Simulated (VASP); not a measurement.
Geometry relaxation, with input and output: Ga$_{4}$As$_{3}$N (part 2 of 5)

The same run, continued: Ga$_{4}$As$_{3}$N (Cm, 8 atoms in the cell); Kohn-Sham DFT of a periodic cell, LDA, VASP PAW LDA potentials, recommended, no spin polarisation (VASP 6.6.1); cutoff 300 eV, 4×4×2 k-mesh, Gaussian smearing of 0.02 eV. 

Geometry of the input (Å; fractional positions):
```
0.0000  -2.7197  -2.7197
2.7197  5.4394  -2.7197
5.4394  -2.7197  2.7197
Ga 0.7500  0.5000  0.2500
Ga 0.5000  0.0000  0.5000
Ga 0.2500  0.5000  0.7500
Ga 0.0000  0.0000  0.0000
N  0.9375  0.8750  0.3125
As 0.6875  0.3750  0.5625
As 0.4375  0.8750  0.8125
As 0.1875  0.3750  0.0625
```

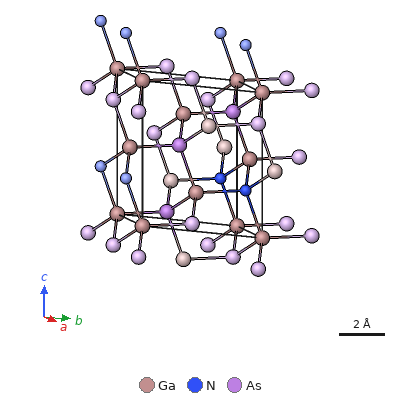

Figure 1. The structure as given in the input (ball-and-stick view of the cell of the calculation, seen slightly off an axis; neighbours outside the cell are drawn fainter).

OSZICAR, continued
```
RMM:   2    -0.415374124054E+02   -0.11483E-04   -0.25627E-04  1421   0.131E-01    0.151E-02
RMM:   3    -0.415374192541E+02   -0.68487E-05   -0.13791E-04  1778   0.699E-02    0.453E-03
RMM:   4    -0.415374204243E+02   -0.11702E-05   -0.15107E-05  1422   0.243E-02    0.289E-03
RMM:   5    -0.415374204331E+02   -0.87821E-08   -0.21133E-06   751   0.119E-02
  20 F= -.41537420E+02 E0= -.41537420E+02  d E =-.561607E-03
       N       E                     dE             d eps       ncg     rms          rms(c)
DAV:   1    -0.415374197731E+02    0.65120E-06   -0.81492E-03  1490   0.452E-01    0.210E-02
RMM:   2    -0.415374255336E+02   -0.57604E-05   -0.13653E-04  1423   0.952E-02    0.113E-02
RMM:   3    -0.415374289003E+02   -0.33667E-05   -0.72860E-05  1767   0.508E-02    0.333E-03
RMM:   4    -0.415374294646E+02   -0.56428E-06   -0.74852E-06  1077   0.173E-02
  21 F= -.41537429E+02 E0= -.41537429E+02  d E =-.570638E-03
       N       E                     dE             d eps       ncg     rms          rms(c)
DAV:   1    -0.415374257430E+02    0.31573E-05   -0.20066E-03  1470   0.225E-01    0.106E-02
RMM:   2    -0.415374279439E+02   -0.22009E-05   -0.41960E-05  1464   0.518E-02    0.564E-03
RMM:   3    -0.415374288456E+02   -0.90174E-06   -0.18739E-05  1264   0.262E-02    0.155E-03
RMM:   4    -0.415374290087E+02   -0.16304E-06   -0.23918E-06   758   0.134E-02
  22 F= -.41537429E+02 E0= -.41537429E+02  d E =-.570182E-03
       N       E                     dE             d eps       ncg     rms          rms(c)
DAV:   1    -0.415374296418E+02   -0.79618E-06   -0.53513E-04  1492   0.117E-01    0.558E-03
RMM:   2    -0.415374300378E+02   -0.39599E-06   -0.95430E-06  1338   0.254E-02
  23 F= -.41537430E+02 E0= -.41537430E+02  d E =-.571212E-03
       N       E                     dE             d eps       ncg     rms          rms(c)
DAV:   1    -0.415375948726E+02   -0.16523E-03   -0.34679E-02  1376   0.996E-01    0.879E-02
RMM:   2    -0.415375390098E+02    0.55863E-04   -0.12280E-03  1508   0.290E-01    0.495E-02
RMM:   3    -0.415374950573E+02    0.43953E-04   -0.51784E-04  1772   0.137E-01    0.974E-03
RMM:   4    -0.415374996988E+02   -0.46415E-05   -0.60628E-05  1675   0.508E-02    0.662E-03
RMM:   5    -0.415375003405E+02   -0.64168E-06   -0.12517E-05  1322   0.218E-02    0.307E-03
RMM:   6    -0.415375003208E+02    0.19725E-07   -0.20955E-06   758   0.127E-02
  24 F= -.41537500E+02 E0= -.41537500E+02  d E =-.702830E-04
       N       E                     dE             d eps       ncg     rms          rms(c)
DAV:   1    -0.415375063614E+02   -0.60208E-05   -0.13154E-03  1397   0.194E-01    0.173E-02
RMM:   2    -0.415375042442E+02    0.21171E-05   -0.47952E-05  1516   0.566E-02    0.981E-03
RMM:   3    -0.415375023004E+02    0.19438E-05   -0.18754E-05  1515   0.263E-02    0.171E-03
RMM:   4    -0.415375024146E+02   -0.11423E-06   -0.24111E-06   744   0.132E-02
  25 F= -.41537502E+02 E0= -.41537502E+02  d E =-.723768E-04
       N       E                     dE             d eps       ncg     rms          rms(c)
DAV:   1    -0.415375031310E+02   -0.83063E-06   -0.12964E-04  1416   0.613E-02    0.555E-03
RMM:   2    -0.415375029153E+02    0.21573E-06   -0.49519E-06  1090   0.177E-02
  26 F= -.41537503E+02 E0= -.41537503E+02  d E =-.728775E-04
       N       E                     dE             d eps       ncg     rms          rms(c)
DAV:   1    -0.415375473340E+02   -0.44203E-04   -0.18866E-03  1303   0.309E-01    0.386E-02
RMM:   2    -0.415375295739E+02    0.17760E-04   -0.18337E-04  1509   0.116E-01    0.199E-02
RMM:   3    -0.415375220137E+02    0.75602E-05   -0.48203E-05  1529   0.492E-02    0.493E-03
RMM:   4    -0.415375225263E+02   -0.51263E-06   -0.14879E-05  1460   0.224E-02    0.262E-03
RMM:   5    -0.415375225957E+02   -0.69349E-07   -0.15518E-06   723   0.917E-03
  27 F= -.41537523E+02 E0= -.41537523E+02  d E =-.196804E-04
```

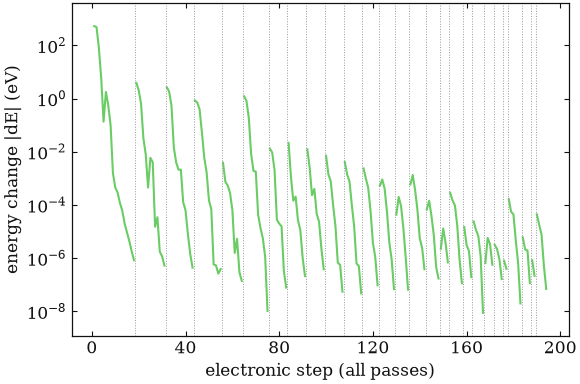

Figure 2. Convergence of the self-consistent field: energy change |dE| against the electronic step. Each stretch between dotted lines is the SCF of one geometry step of a relaxation. The 27 ionic steps take 2 to 18 electronic steps each. The density is held fixed in the first few steps, and dE rises again when its update begins.

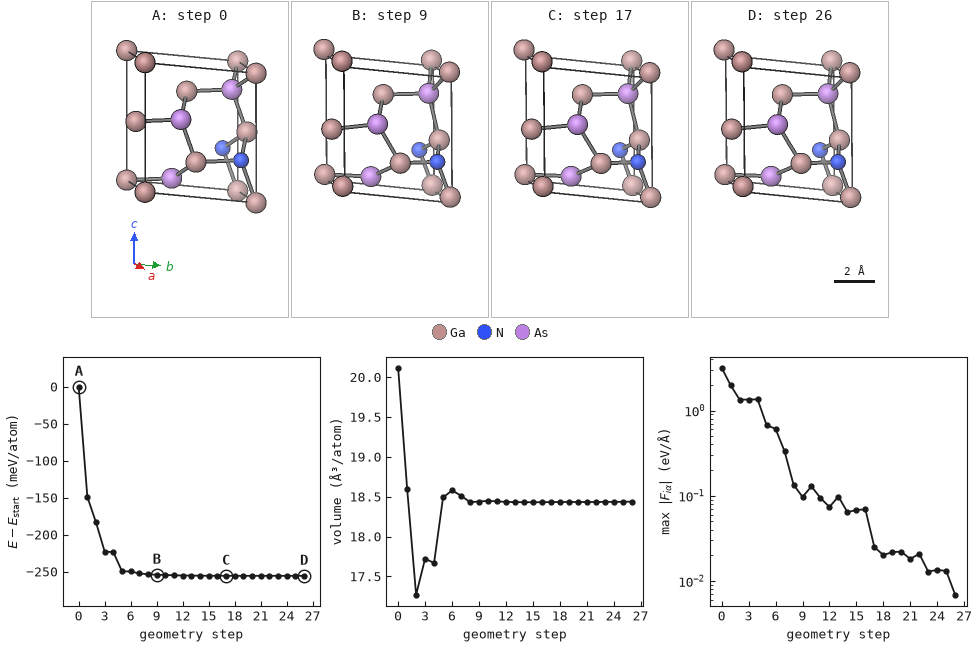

Figure 3. Frames of the relaxation (ball-and-stick view of the cell of the calculation, seen slightly off an axis) above the curves, on which the letters mark them (steps are counted from 0).

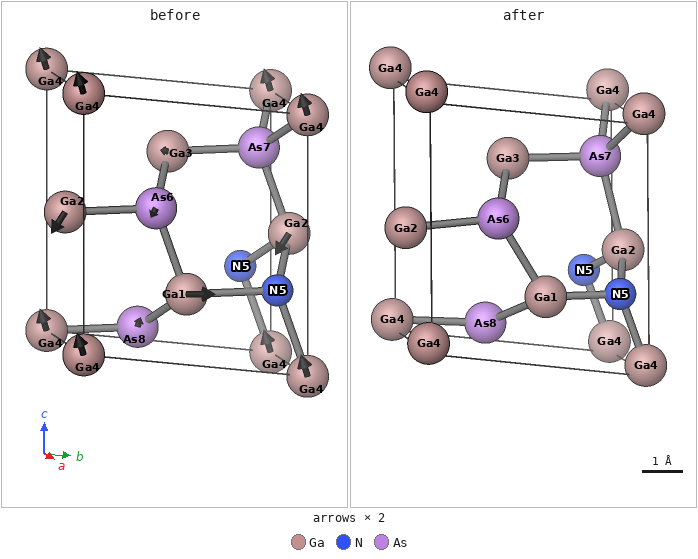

Figure 4. Before (left) and after (right) the relaxation, at one scale (ball-and-stick view of the cell of the calculation, seen slightly off an axis). The black arrows give the displacements (without the part carried along by the change of the cell), magnified 2 times. The energy falls by 256 meV per atom in 26 geometry steps. Largest force component: 3.2 eV/Å at the start, 0.0069 eV/Å at the end. Ga1 moves most relative to the cell: 0.38 Å. By element the largest moves are Ga 0.38 Å, As 0.14 Å, N 0.03 Å. Cell: a 3.846 → 3.776 Å (−1.8 %), b 6.662 → 6.480 Å (−2.7 %), c 6.662 → 6.415 Å (−3.7 %), α 99.6° → 100.3°, γ 106.8° → 106.9°. Volume −8.3 %. Among the contacts that change: Ga1–N5 2.355 → 1.926 Å, Ga4–N5 2.355 → 1.963 Å, Ga2–N5 2.355 → 2.121 Å, Ga2–As7 2.355 → 2.486 Å. Among the angles that change: N5–Ga2–N5 109.5° → 125.7°, Ga2–N5–Ga2 109.5° → 125.7°, As6–Ga1–As8 109.5° → 95.4°. The space group stays Cm (No. 8). (Atoms are counted from 1 in the order of the input.)

Parts of OUTCAR
```
PREC = Accurate
   ENCUT = 300
   EDIFF = 1E-6
   ISMEAR = 0
   LREAL = False
   LASPH = True
   NELM = 80
   ISIF = 3
   IBRION = 2
   NSW = 60
   EDIFFG = -0.01

 ion  position               nearest neighbor table
   1  0.750  0.500  0.250-   6 2.36   8 2.36   8 2.36
   2  0.500  0.000  0.500-   6 2.36   7 2.36
   3  0.250  0.500  0.750-   6 2.36   7 2.36   8 2.36   6 2.36
   4  0.000  0.000  0.000-   7 2.36   8 2.36   7 2.36
   5  0.938  0.875  0.312-
   6  0.688  0.375  0.562-   1 2.36   2 2.36   3 2.36   3 2.36
   7  0.438  0.875  0.812-   2 2.36   3 2.36   4 2.36   4 2.36
   8  0.188  0.375  0.062-   1 2.36   3 2.36   4 2.36   1 2.36

  LATTYP: Found a base centered monoclinic cell.
 ALAT       =    12.7564929729
 B/A-ratio  =     0.3015113446
 C/A-ratio  =     0.5222329679
 COS(beta)  =    -0.1740776560

  Lattice vectors:

 A1 = (   2.7196934400,   2.7196934400,  -5.4393868800)
 A2 = (   2.7196934400,   5.4393868800,  -2.7196934400)
 A3 = (   5.4393868800,  -2.7196934400,   2.7196934400)

Analysis of symmetry for initial positions (statically):
=====================================================================
 Subroutine PRICEL returns:
 Original cell was already a primitive cell.

 Routine SETGRP: Setting up the symmetry group for a
 base centered monoclinic supercell.

 Subroutine GETGRP returns: Found  2 space group operations
 (whereof  2 operations were pure point group operations)
 out of a pool of  4 trial point group operations.

The static configuration has the point symmetry C_1h.

Analysis of symmetry for dynamics (positions and initial velocities):
=====================================================================
 Subroutine PRICEL returns:
 Original cell was already a primitive cell.

 Routine SETGRP: Setting up the symmetry group for a
 base centered monoclinic supercell.

 Subroutine GETGRP returns: Found  2 space group operations
 (whereof  2 operations were pure point group operations)
 out of a pool of  4 trial point group operations.

The dynamic configuration has the point symmetry C_1h.

 Subroutine INISYM returns: Found  2 space group operations
 (whereof  2 operations are pure point group operations),
 and found     1 'primitive' translations

----------------------------------------------------------------------------------------

                                     Primitive cell

  volume of cell :     160.9348

  direct lattice vectors                    reciprocal lattice vectors
     0.000000000 -2.719693440 -2.719693440     0.045961062 -0.137883187 -0.229805312
     2.719693440  5.439386880 -2.719693440     0.091922125  0.091922125 -0.091922125
     5.439386880 -2.719693440  2.719693440     0.137883187 -0.045961062  0.045961062

  length of vectors
     3.846227348  6.661861185  6.661861185     0.271909312  0.159213791  0.152435599

  position of ions in fractional coordinates (direct lattice)
     0.750000000  0.500000000  0.250000000
     0.500000000  0.000000000  0.500000000
     0.250000000  0.500000000  0.750000000
     0.000000000  0.000000000  0.000000000
     0.937500000  0.875000000  0.312500000
     0.687500000  0.375000000  0.562500000
     0.437500000  0.875000000  0.812500000
     0.187500000  0.375000000  0.062500000

  ion indices of the primitive-cell ions
   primitive index   ion index
                 1           1
                 2           2
                 3           3
                 4           4
                 5           5
                 6           6
                 7           7
                 8           8

----------------------------------------------------------------------------------------

 KPOINTS: regular mesh

Automatic generation of k-mesh.
 Grid dimensions read from file:
 generate k-points for:    4    4    2

 Generating k-lattice:

  Cartesian coordinates                     Fractional coordinates (reciprocal lattice)
     0.011490266 -0.034470797 -0.057451328     0.250000000  0.000000000  0.000000000
     0.022980531  0.022980531 -0.022980531     0.000000000  0.250000000  0.000000000
     0.068941594 -0.022980531  0.022980531     0.000000000  0.000000000  0.500000000

  Length of vectors
     0.067977328  0.039803448  0.076217800

  Shift w.r.t. Gamma in fractional coordinates (k-lattice)
     0.000000000  0.000000000  0.000000000

 Subroutine IBZKPT returns following result:
 ===========================================

 Found     14 irreducible k-points:

 Following reciprocal coordinates:
            Coordinates               Weight
  0.000000  0.000000  0.000000      1.000000
  0.250000  0.000000  0.000000      4.000000
  0.500000  0.000000  0.000000      2.000000
  0.000000  0.250000  0.000000      2.000000
  0.250000  0.250000  0.000000      4.000000
  0.500000  0.250000  0.000000      2.000000
  0.000000  0.500000  0.000000      1.000000
  0.000000 -0.000000  0.500000      1.000000
  0.250000 -0.000000  0.500000      4.000000
  0.500000 -0.000000  0.500000      2.000000
  0.000000  0.250000  0.500000      2.000000
  0.250000  0.250000  0.500000      4.000000
  0.500000  0.250000  0.500000      2.000000
  0.000000  0.500000  0.500000      1.000000
   k-points           NKPTS =     14   k-points in BZ     NKDIM =     14   number of bands    NBANDS=     43
   number of dos      NEDOS =    301   number of ions     NIONS =      8
   total plane-waves  NPLWV =  38400
   dimension x,y,z NGX =    24 NGY =   40 NGZ =   40
   dimension x,y,z NGXF=    48 NGYF=   80 NGZF=   80
   ions per type =               4   1   3
   NGX,Y,Z   is equivalent  to a cutoff of  10.37,  9.98,  9.98 a.u.
   NGXF,Y,Z  is equivalent  to a cutoff of  20.75, 19.96, 19.96 a.u.
 SYSTEM =  unknown system
   PREC   = accura    normal or accurate (medium, high low for compatibility)
   ISTART =      0    job   : 0-new  1-cont  2-samecut
   ICHARG =      2    charge: 1-file 2-atom 10-const
   ISPIN  =      1    spin polarized calculation?
   LNONCOLLINEAR =      F non collinear calculations
   LSORBIT =      F    spin-orbit coupling
   LASPH  =      T    aspherical Exc in radial PAW
   ENCUT  =  300.0 eV  22.05 Ry    4.70 a.u.   5.43  9.41  9.41*2*pi/ulx,y,z
   NELM   =     80;   NELMIN=  2; NELMDL= -5     # of ELM steps
   EDIFF  = 0.1E-05   stopping-criterion for ELM
   LREAL  =      F    real-space projection
   EDIFFG = -.1E-01   stopping-criterion for IOM
   NSW    =     60    number of steps for IOM
   IBRION =      2    ionic relax: 0-MD 1-quasi-New 2-CG
   NFREE  =      1    steps in history (QN), initial steepest desc. (CG)
   ISIF   =      3    stress and relaxation
   ISYM   =      2    0-nonsym 1-usesym 2-fastsym
   POTIM  = 0.5000    time-step for ionic-motion
   TEBEG  =    0.0;   TEEND  =   0.0 temperature during run
   PSTRESS=    0.0 pullay stress
   NELECT =      72.0000    total number of electrons
   NUPDOWN=      -1.0000    fix difference up-down
   EMIN   =  10.00;   EMAX   =-10.00  energy-range for DOS
   EFERMI =   0.00;   METHOD = LEGACY
   ISMEAR =     0;   SIGMA  =   0.02  broadening in eV -4-tet -1-fermi 0-gaus
   EFERMI_NEDOS =   21; number of points for ismear=-14 and -15
   IALGO  =     68    algorithm
   IMIX   =      4    mixing-type and parameters
     AMIX     =   0.40;   BMIX     =  1.00
     AMIX_MAG =   1.60;   BMIX_MAG =  1.00
  volume/ion in A,a.u.               =      20.12       135.76
  Fermi-wavevector in a.u.,A,eV,Ry     =   1.252090  2.366108 21.330269  1.567731
  Thomas-Fermi vector in A             =   2.386007
   LORBIT       =      0    0 simple, 1 ext, 2 COOP (PROOUT), +10 PAW based schemes
   GGA     = CA    functional components
   LHFCALC =     F    Hartree Fock is set to
   AEXX    =    0.0000 exact exchange contribution
   IVDW    =     0    specifies the selected vdW correction
   LEPSILON=     F    determine dielectric tensor
   LRPA    =     F    only Hartree local field effects (RPA)
 conjugate gradient relaxation of ions
 non-spin polarized calculation
 RMM-DIIS sequential band-by-band and
 Gauss-broadening in eV      SIGMA  =   0.02
  energy-cutoff  :      300.00
  volume of cell :      160.93
 maximum number of plane-waves:      1951
 NGX is ok and might be reduce to    24
   NGX = 11   NGY = 19   NGZ = 19

--------------------------------------- Ionic step        1  -------------------------------------------

 number of electron      72.0000014 magnetization

 Free energy of the ion-electron system (eV)
  ---------------------------------------------------
  ext. energy  EPLUGINS =         0.00000000
  ---------------------------------------------------
  free energy    TOTEN  =       -39.49232582 eV

  energy without entropy =      -39.49217583  energy(sigma->0) =      -39.49225082

------------------------ aborting loop because EDIFF is reached ----------------------------------------

  FORCE on cell =-STRESS in cart. coord.  units (eV):
  Direction    XX          YY          ZZ          XY          YZ          ZX
  --------------------------------------------------------------------------------------
  -------------------------------------------------------------------------------------
  Total       -4.9151947     -3.9446819     -3.9446819     -0.0583069      0.8059687      0.0583069
  in kB      -48.9329569    -39.2710686    -39.2710686     -0.5804711      8.0237783      0.5804714
  external PRESSURE =     -42.4916980 kB  Pullay stress =       0.0000000 kB

 VOLUME and BASIS-vectors are now :
 -----------------------------------------------------------------------------
  energy-cutoff  :      300.00
  volume of cell :      160.93
      direct lattice vectors                 reciprocal lattice vectors
     0.000000000 -2.719693440 -2.719693440     0.045961062 -0.137883187 -0.229805312
     2.719693440  5.439386880 -2.719693440     0.091922125  0.091922125 -0.091922125
     5.439386880 -2.719693440  2.719693440     0.137883187 -0.045961062  0.045961062

 POSITION                                       TOTAL-FORCE (eV/Angst)
 -----------------------------------------------------------------------------------
      2.71969      0.00000     -2.71969         1.546324      1.523112     -1.523112
      2.71969     -2.71969      0.00000        -3.168833      0.038336     -0.038336
      5.43939      0.00000      0.00000        -0.003599     -0.060133      0.060133
      0.00000      0.00000      0.00000         1.581840     -1.558730      1.558730
      4.07954      1.35985     -4.07954        -0.060510      0.007296     -0.007296
      4.07954     -1.35985     -1.35985        -0.108944      0.128504     -0.128504
      6.79923      1.35985     -1.35985         0.000664     -0.152318      0.152318
      1.35985      1.35985     -1.35985         0.213058      0.073932     -0.073932
 -----------------------------------------------------------------------------------
    total drift:                               -0.000110     -0.000117      0.000095
```

(Continued in part 3 of 5.)

Timing: the LDA cell relaxation behind this (8 atoms in its input) took 4.1 min (wall time) on 2 MPI ranks of Intel Xeon Platinum 8488C (Sapphire Rapids). Launch command: `mpirun -np 2 vasp_std > vasp.out`. The host was shared, so the time is rough.

A closer look at the VASP input:

A setting needs another look in the VASP run above. ENCUT = 300 eV lies below the default cutoff (ENMAX) of the N potential. An incomplete basis shows most in the stress, where it acts as a false pressure (Pulay stress), and so also in a relaxed cell. The usual choice for stresses is about 1.3 times the largest ENMAX.

So the calculation was run again with this line in the INCAR, all else as before:

```
ENCUT = 520
```

|  | first run | second run |
| --- | --- | --- |
| relaxed volume per atom (Å³) | 18.44 | 18.90 |
| relaxed length of the first cell vector (Å) | 3.776 | 3.808 |
| relaxed length of the second cell vector (Å) | 6.480 | 6.530 |
| relaxed length of the third cell vector (Å) | 6.415 | 6.470 |

With the change the relaxed volume per atom grows by 0.46 Å³ (2.5 %). As far as this setting goes, the second run's values are the better ones. The other settings and the input cell are as before, and weren't tested. The table's cell vectors are those of the input file, which needn't be the axes named or drawn above.

Both runs used VASP 6.6.1, the later one in a build with local bug fixes that don't change this comparison. The second took 16 min on one core of an Intel Xeon 6975P-C, on a shared host.
